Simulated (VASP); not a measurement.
## SnTe: geometry relaxation (part 2 of 2)

SnTe (Fm-3m, 2 atoms in the cell); Kohn-Sham DFT of a periodic cell, PBE, VASP PAW PBE potentials, recommended, no spin polarisation (VASP 6.6.1); cutoff 200 eV, 8×8×8 k-mesh, Gaussian smearing of 0.02 eV. The structure derives from an entry of the Crystallography Open Database.

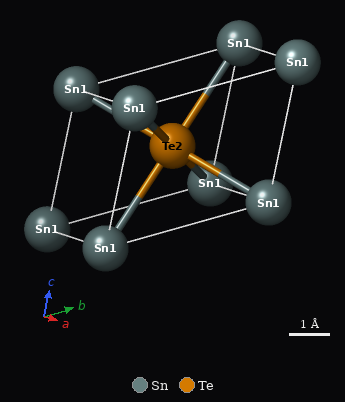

The geometry at step 2, counting from 0 (ball-and-stick view of the cell of the calculation, seen slightly off an axis; atoms are numbered from 1 in the order of the input).

**Parts of OUTCAR, continued**
```
  energy  without entropy=       -7.4333547213  energy(sigma->0) =       -7.43335574

--------------------------------------- Ionic step        2  -------------------------------------------

 number of electron      20.0000026 magnetization

 E-fermi :   9.3168     XC(G=0): -10.2833     alpha+bet :-13.6477

 val. band max:        9.2880158992   @ k =  -0.2500   0.1250   0.0000
 cond. band min:       9.3384149242   @ k =   0.5000   0.0000   0.0000
 fundamental gap:      0.0503990251
 Fermi energy:         9.3167762070

 k-point     1 :       0.0000    0.0000    0.0000
  band No.  band energies     occupation
      1     -12.7712      2.00000
      2     -12.7712      2.00000
      3     -12.7513      2.00000
      4     -12.7513      2.00000
      5     -12.7513      2.00000
      6      -4.9311      2.00000
      7       5.3991      2.00000
      8       6.6520      2.00000
      9       6.6520      2.00000
     10       6.6520      2.00000
     11      12.9880      0.00000
     12      12.9880      0.00000
     13      12.9880      0.00000
     14      13.7006      0.00000

 k-point     2 :       0.1250    0.0000    0.0000
  band No.  band energies     occupation
      1     -12.7706      2.00000
      2     -12.7706      2.00000
      3     -12.7474      2.00000
      4     -12.7470      2.00000
      5     -12.7470      2.00000
      6      -4.7635      2.00000
      7       4.0315      2.00000
      8       6.6754      2.00000
      9       6.6754      2.00000
     10       7.7065      2.00000
     11      12.0983      0.00000
     12      12.0983      0.00000
     13      12.2044      0.00000
     14      13.6627      0.00000

 k-point     3 :       0.2500    0.0000    0.0000
  band No.  band energies     occupation
      1     -12.7728      2.00000
      2     -12.7728      2.00000
      3     -12.7495      2.00000
      4     -12.7437      2.00000
      5     -12.7437      2.00000
      6      -4.2817      2.00000
      7       2.1953      2.00000
      8       6.7676      2.00000
      9       6.7676      2.00000
     10       8.5972      2.00000
     11      10.7724      0.00000
     12      10.7724      0.00000
     13      11.1024      0.00000
     14      14.2395      0.00000

 k-point     4 :       0.3750    0.0000    0.0000
  band No.  band energies     occupation
      1     -12.7801      2.00000
      2     -12.7801      2.00000
      3     -12.7502      2.00000
      4     -12.7398      2.00000
      5     -12.7398      2.00000
      6      -3.5960      2.00000
      7       0.6173      2.00000
      8       6.9376      2.00000
      9       6.9376      2.00000
     10       8.9942      2.00000
     11       9.7491      0.00000
     12       9.7491      0.00000
     13      10.2358      0.00000
     14      15.8196      0.00000

 k-point     5 :       0.5000    0.0000    0.0000
  band No.  band energies     occupation
      1     -12.7827      2.00000
      2     -12.7827      2.00000
      3     -12.7481      2.00000
      4     -12.7393      2.00000
      5     -12.7393      2.00000
      6      -3.1652      2.00000
      7      -0.1221      2.00000
      8       7.0497      2.00000
      9       7.0497      2.00000
     10       9.1752      2.00000
     11       9.3384      0.12599
     12       9.3384      0.12592
     13       9.8353      0.00000
     14      17.5578      0.00000

 [... the levels of 18 k-points are left out ...]

 k-point    24 :      -0.3750    0.2500    0.1250
  band No.  band energies     occupation
      1     -12.7886      2.00000
      2     -12.7752      2.00000
      3     -12.7433      2.00000
      4     -12.7391      2.00000
      5     -12.7335      2.00000
      6      -2.8757      2.00000
      7       0.3582      2.00000
      8       4.6345      2.00000
      9       5.1429      2.00000
     10       8.3201      2.00000
     11       9.6394      0.00000
     12      12.5558      0.00000
     13      13.5339      0.00000
     14      15.2155      0.00000

 [... further k-points ...]

------------------------ aborting loop because EDIFF is reached ----------------------------------------

  FORCE on cell =-STRESS in cart. coord.  units (eV):
  Direction    XX          YY          ZZ          XY          YZ          ZX
  --------------------------------------------------------------------------------------
  Ewald    -502.61509  -502.61509  -502.61509     0.00000     0.00000     0.00000
  Hartree   193.66108   193.66108   193.66108     0.00000     0.00000     0.00000
  E(xc)     -95.04114   -95.04114   -95.04114     0.00000     0.00000     0.00000
  Local    -109.18783  -109.18783  -109.18783     0.00015     0.00015     0.00015
  n-local   185.23184   186.99183   186.55890    -0.23984    -1.59592     0.99523
  augment   151.36396   151.36396   151.36396    -0.00009    -0.00009    -0.00009
  Kinetic   148.67612   151.92870   142.75836     6.01496    -3.76423     2.39739
  Fock        0.00000     0.00000     0.00000     0.00000     0.00000     0.00000
  -------------------------------------------------------------------------------------
  Total        4.2005470      4.2005470      4.2005470      0.0000000     -0.0000000      0.0000000
  in kB      127.5899086    127.5899086    127.5899086      0.0000000     -0.0000000      0.0000000
  external PRESSURE =     127.5899086 kB  Pullay stress =       0.0000000 kB

 VOLUME and BASIS-vectors are now :
 -----------------------------------------------------------------------------
  energy-cutoff  :      200.00
  volume of cell :       52.75
      direct lattice vectors                 reciprocal lattice vectors
     0.000000000  2.976619814  2.976619814    -0.167975768  0.167975768  0.167975768
     2.976619814 -0.000000000  2.976619814     0.167975768 -0.167975768  0.167975768
     2.976619814  2.976619814  0.000000000     0.167975768  0.167975768 -0.167975768

 POSITION                                       TOTAL-FORCE (eV/Angst)
 -----------------------------------------------------------------------------------
      2.97662      2.97662      0.00000        -0.000000     -0.000000     -0.000000
      2.97662      2.97662      2.97662         0.000000      0.000000      0.000000
 -----------------------------------------------------------------------------------
    total drift:                                0.000000      0.000000     -0.000000

  FREE ENERGIE OF THE ION-ELECTRON SYSTEM (eV)
  ---------------------------------------------------
  free  energy   TOTEN  =        -7.2500218862 eV

  energy  without entropy=       -7.2499003261  energy(sigma->0) =       -7.24996111

--------------------------------------- Ionic step        3  -------------------------------------------

 number of electron      19.9999963 magnetization

------------------------ aborting loop because EDIFF is reached ----------------------------------------

  FORCE on cell =-STRESS in cart. coord.  units (eV):
  Direction    XX          YY          ZZ          XY          YZ          ZX
  --------------------------------------------------------------------------------------
  Ewald    -483.44502  -483.44502  -483.44502    -0.00000    -0.00000     0.00000
  Hartree   202.85751   202.85751   202.85751     0.00000     0.00000     0.00000
  E(xc)     -94.45615   -94.45615   -94.45615     0.00001     0.00001     0.00001
  Local    -132.88844  -132.88844  -132.88844     0.00015     0.00015     0.00015
  n-local   181.22896   182.93049   181.35960    -0.08819    -1.13476     0.70754
  augment   151.29112   151.29112   151.29112    -0.00009    -0.00009    -0.00009
  Kinetic   146.85121   150.15131   141.85661     4.87341    -3.23995     2.08512
  Fock        0.00000     0.00000     0.00000     0.00000     0.00000     0.00000
  -------------------------------------------------------------------------------------
  Total       -0.0643519     -0.0643519     -0.0643519      0.0000000      0.0000000     -0.0000000
  in kB       -1.7394295     -1.7394295     -1.7394295      0.0000000      0.0000000     -0.0000000
  external PRESSURE =      -1.7394295 kB  Pullay stress =       0.0000000 kB

 VOLUME and BASIS-vectors are now :
 -----------------------------------------------------------------------------
  energy-cutoff  :      200.00
  volume of cell :       59.27
      direct lattice vectors                 reciprocal lattice vectors
     0.000000000  3.094651910  3.094651910    -0.161569060  0.161569060  0.161569060
     3.094651910 -0.000000000  3.094651910     0.161569060 -0.161569060  0.161569060
     3.094651910  3.094651910  0.000000000     0.161569060  0.161569060 -0.161569060

 POSITION                                       TOTAL-FORCE (eV/Angst)
 -----------------------------------------------------------------------------------
      0.00000      0.00000      0.00000        -0.000000      0.000000     -0.000000
      3.09465      3.09465      3.09465         0.000000     -0.000000      0.000000
 -----------------------------------------------------------------------------------
    total drift:                                0.000000     -0.000000     -0.000000

  FREE ENERGIE OF THE ION-ELECTRON SYSTEM (eV)
  ---------------------------------------------------
  free  energy   TOTEN  =        -7.4959346469 eV

  energy  without entropy=       -7.4959346469  energy(sigma->0) =       -7.49593465

--------------------------------------- Ionic step        4  -------------------------------------------

 number of electron      19.9999964 magnetization

 Free energy of the ion-electron system (eV)
  ---------------------------------------------------
  Ewald energy   TEWEN  =     -1451.16980619
  -Hartree energ DENC   =      -608.17060045
  -exchange      EXHF   =         0.00000000
  -V(xc)+E(xc)   XCENC  =        29.11220869
  PAW double counting   =      2330.64188727    -2329.74610939
  entropy T*S    EENTRO =        -0.00000000
  eigenvalues    EBANDS =      -122.77250795
  Solvation  Ediel_sol  =         0.00000000
  ext. energy  EPLUGINS =         0.00000000
  ---------------------------------------------------
  free energy    TOTEN  =        -7.49598964 eV

  energy without entropy =       -7.49598964  energy(sigma->0) =       -7.49598964

 E-fermi :   7.7867     XC(G=0):  -9.7470     alpha+bet :-12.1659

 val. band max:        7.6515680038   @ k =   0.5000   0.0000   0.0000
 cond. band min:       7.9136435038   @ k =   0.5000   0.0000   0.0000
 fundamental gap:      0.2620755000
 Fermi energy:         7.7866818175

 k-point     1 :       0.0000    0.0000    0.0000
  band No.  band energies     occupation
      1     -14.3222      2.00000
      2     -14.3222      2.00000
      3     -14.3067      2.00000
      4     -14.3067      2.00000
      5     -14.3067      2.00000
      6      -5.5573      2.00000
      7       3.2233      2.00000
      8       5.3795      2.00000
      9       5.3795      2.00000
     10       5.3795      2.00000
     11      11.1463      0.00000
     12      11.1463      0.00000
     13      11.1463      0.00000
     14      12.3211      0.00000

 k-point     2 :       0.1250    0.0000    0.0000
  band No.  band energies     occupation
      1     -14.3172      2.00000
      2     -14.3172      2.00000
      3     -14.2969      2.00000
      4     -14.2969      2.00000
      5     -14.2961      2.00000
      6      -5.4141      2.00000
      7       2.3446      2.00000
      8       5.4024      2.00000
      9       5.4024      2.00000
     10       6.0168      2.00000
     11      10.3993      0.00000
     12      10.3993      0.00000
     13      10.4599      0.00000
     14      12.2716      0.00000

 k-point     3 :       0.2500    0.0000    0.0000
  band No.  band energies     occupation
      1     -14.3112      2.00000
      2     -14.3112      2.00000
      3     -14.3054      2.00000
      4     -14.3003      2.00000
      5     -14.3003      2.00000
      6      -5.0081      2.00000
      7       0.8861      2.00000
      8       5.4874      2.00000
      9       5.4874      2.00000
     10       6.7885      2.00000
     11       9.2259      0.00000
     12       9.2259      0.00000
     13       9.3733      0.00000
     14      12.7509      0.00000

 k-point     4 :       0.3750    0.0000    0.0000
  band No.  band energies     occupation
      1     -14.3227      2.00000
      2     -14.3227      2.00000
      3     -14.3091      2.00000
      4     -14.3019      2.00000
      5     -14.3019      2.00000
      6      -4.4517      2.00000
      7      -0.4020      2.00000
      8       5.6364      2.00000
      9       5.6364      2.00000
     10       7.2849      2.00000
     11       8.3129      0.00000
     12       8.3129      0.00000
     13       8.4640      0.00000
     14      14.0856      0.00000

 k-point     5 :       0.5000    0.0000    0.0000
  band No.  band energies     occupation
      1     -14.3244      2.00000
      2     -14.3244      2.00000
      3     -14.3072      2.00000
      4     -14.3072      2.00000
      5     -14.3024      2.00000
      6      -4.1256      2.00000
      7      -0.9848      2.00000
      8       5.7310      2.00000
      9       5.7310      2.00000
     10       7.6516      2.00000
     11       7.9136      0.00000
     12       7.9498      0.00000
     13       7.9498      0.00000
     14      15.6086      0.00000

 [... the levels of 18 k-points are left out ...]

 k-point    24 :      -0.3750    0.2500    0.1250
  band No.  band energies     occupation
      1     -14.3215      2.00000
      2     -14.3170      2.00000
      3     -14.2970      2.00000
      4     -14.2954      2.00000
      5     -14.2949      2.00000
      6      -3.9123      2.00000
      7      -0.5756      2.00000
      8       3.6298      2.00000
      9       4.0551      2.00000
     10       6.7230      2.00000
     11       8.1389      0.00000
     12      10.7148      0.00000
     13      11.4635      0.00000
     14      13.6729      0.00000

 [... further k-points ...]

------------------------ aborting loop because EDIFF is reached ----------------------------------------

  FORCE on cell =-STRESS in cart. coord.  units (eV):
  Direction    XX          YY          ZZ          XY          YZ          ZX
  --------------------------------------------------------------------------------------
  Ewald    -483.72340  -483.72340  -483.72340     0.00000    -0.00000     0.00000
  Hartree   202.72271   202.72271   202.72271     0.00000     0.00000     0.00000
  E(xc)     -94.46449   -94.46449   -94.46449     0.00001     0.00001     0.00001
  Local    -132.53425  -132.53425  -132.53425     0.00015     0.00015     0.00015
  n-local   181.29371   182.99612   181.43836    -0.09034    -1.14141     0.71161
  augment   151.29246   151.29246   151.29246    -0.00009    -0.00009    -0.00009
  Kinetic   146.87003   150.16986   141.86313     4.88859    -3.24772     2.08982
  Fock        0.00000     0.00000     0.00000     0.00000     0.00000     0.00000
  -------------------------------------------------------------------------------------
  Total        0.0031668      0.0031668      0.0031668      0.0000000      0.0000000     -0.0000000
  in kB        0.0857476      0.0857476      0.0857476      0.0000000      0.0000000     -0.0000000
  external PRESSURE =       0.0857476 kB  Pullay stress =       0.0000000 kB

 VOLUME and BASIS-vectors are now :
 -----------------------------------------------------------------------------
  energy-cutoff  :      200.00
  volume of cell :       59.17
      direct lattice vectors                 reciprocal lattice vectors
     0.000000000  3.092870954  3.092870954    -0.161662096  0.161662096  0.161662096
     3.092870954 -0.000000000  3.092870954     0.161662096 -0.161662096  0.161662096
     3.092870954  3.092870954  0.000000000     0.161662096  0.161662096 -0.161662096

 POSITION                                       TOTAL-FORCE (eV/Angst)
 -----------------------------------------------------------------------------------
      3.09287      3.09287      0.00000         0.000000     -0.000000     -0.000000
      3.09287      3.09287      3.09287        -0.000000      0.000000      0.000000
 -----------------------------------------------------------------------------------
    total drift:                                0.000000      0.000000     -0.000000

  FREE ENERGIE OF THE ION-ELECTRON SYSTEM (eV)
  ---------------------------------------------------
  free  energy   TOTEN  =        -7.4959896445 eV

  energy  without entropy=       -7.4959896445  energy(sigma->0) =       -7.49598964

 reached required accuracy - stopping structural energy minimisation
```

**CONTCAR**
```
SnTe
   1.00000000000000
     0.0000000000000000    3.0928709543209867    3.0928709543209867
     3.0928709543209867   -0.0000000000000000    3.0928709543209867
     3.0928709543209867    3.0928709543209867    0.0000000000000000
  Sn              Te
     1     1
Direct
     0.0000000000000000    0.0000000000000000    1.0000000000000000
     0.5000000000000000    0.5000000000000000    0.5000000000000000

  0.00000000E+00  0.00000000E+00  0.00000000E+00
  0.00000000E+00  0.00000000E+00  0.00000000E+00
```

**Trajectory as extended XYZ (Å, eV, eV/Å), 4 frames, from step=0 to step=3**
```
2
Lattice="0.0000 3.1509 3.1509 3.1509 0.0000 3.1509 3.1509 3.1509 0.0000" Properties=species:S:1:pos:R:3:forces:R:3 step=0 energy=-7.43336
Sn    0.0000    0.0000    0.0000    0.0000   0.0000   0.0000
Te    3.1509    3.1509    3.1509    0.0000   0.0000   0.0000
2
Lattice="0.0000 2.9766 2.9766 2.9766 -0.0000 2.9766 2.9766 2.9766 0.0000" Properties=species:S:1:pos:R:3:forces:R:3 step=1 energy=-7.25002
Sn    2.9766    2.9766    0.0000    0.0000   0.0000   0.0000
Te    2.9766    2.9766    2.9766    0.0000   0.0000   0.0000
2
Lattice="0.0000 3.0947 3.0947 3.0947 -0.0000 3.0947 3.0947 3.0947 0.0000" Properties=species:S:1:pos:R:3:forces:R:3 step=2 energy=-7.49593
Sn    0.0000    0.0000    0.0000    0.0000   0.0000   0.0000
Te    3.0947    3.0947    3.0947    0.0000   0.0000   0.0000
2
Lattice="0.0000 3.0929 3.0929 3.0929 -0.0000 3.0929 3.0929 3.0929 0.0000" Properties=species:S:1:pos:R:3:forces:R:3 step=3 energy=-7.49599
Sn    3.0929    3.0929    0.0000    0.0000   0.0000   0.0000
Te    3.0929    3.0929    3.0929    0.0000   0.0000   0.0000
```

This output came from the following input.

**INCAR**
```
ALGO = Normal ; EDIFF = 1E-7
EDIFFG = -0.002 ; ENCUT = 200
GGA = PE ; IBRION = 2
ISIF = 3 ; ISMEAR = 0
LASPH = T ; LCHARG = F
LREAL = F ; LWAVE = F
NELM = 60 ; NSW = 80
PREC = Accurate ; SIGMA = 0.02
```

**KPOINTS**
```
k-points
0
Gamma
  8 8 8
```

**POSCAR**
```
SnTe
1.0
    0.0000000000      3.1508500000      3.1508500000
    3.1508500000      0.0000000000      3.1508500000
    3.1508500000      3.1508500000      0.0000000000
Sn Te
1 1
Direct
    0.0000000000      0.0000000000      0.0000000000
    0.5000000000      0.5000000000      0.5000000000
```

Command:
```bash
mpirun -np 1 vasp_std > vasp.out
```

**Summary**

| quantity | value |
| --- | --- |
| outcome | converged |
| space group (tolerance 0.01 Å) | Fm-3m (225) |
| electrons treated | 20 |
| free energy | −7.4960 eV |
| Fermi energy | 7.787 eV |
| gap on the k-point mesh | 0.26 eV |
| pressure | 0.01 GPa |
| final volume | 59.17 Å³ |
| largest force (length of the vector) at the end | under 0.001 eV/Å |
| final cell | a = 4.374 Å, b = 4.374 Å, c = 4.374 Å, α = 60.00°, β = 60.00°, γ = 60.00° |
| hardware | 1 thread of Intel Xeon (Granite Rapids), 192 GiB of memory available, shared host |
| wall time | 17 s |
| peak memory | 0.14 GiB |

**Remarks**

The volume changed by more than 5 % on the plane waves of the start, so the result carries a basis error; a second relaxation from the end is advised.

Checking the settings:

A setting needs another look in the VASP run above. ENCUT = 200 eV lies below the default cutoff (ENMAX) of the Sn_d potential. An incomplete basis shows most in the stress, where it acts as a false pressure (Pulay stress), and so also in a relaxed cell. The usual choice for stresses is about 1.3 times the largest ENMAX.

The run was repeated with this line in the INCAR, all else as before:

```
ENCUT = 320
```

|  | first run | second run |
| --- | --- | --- |
| relaxed volume per atom (Å³) | 29.59 | 32.77 |
| relaxed length of the first cell vector (Å) | 4.374 | 4.526 |

With the change the relaxed volume per atom grows by 3.18 Å³ (11 %). As far as this setting goes, the second run's values are the better ones. The other settings and the input cell are as before, and weren't tested.

Both runs used VASP 6.6.1, the later one in a build with local bug fixes that don't change this comparison. The second took 35 s on one core of an Intel Xeon 6975P-C, on a shared host.
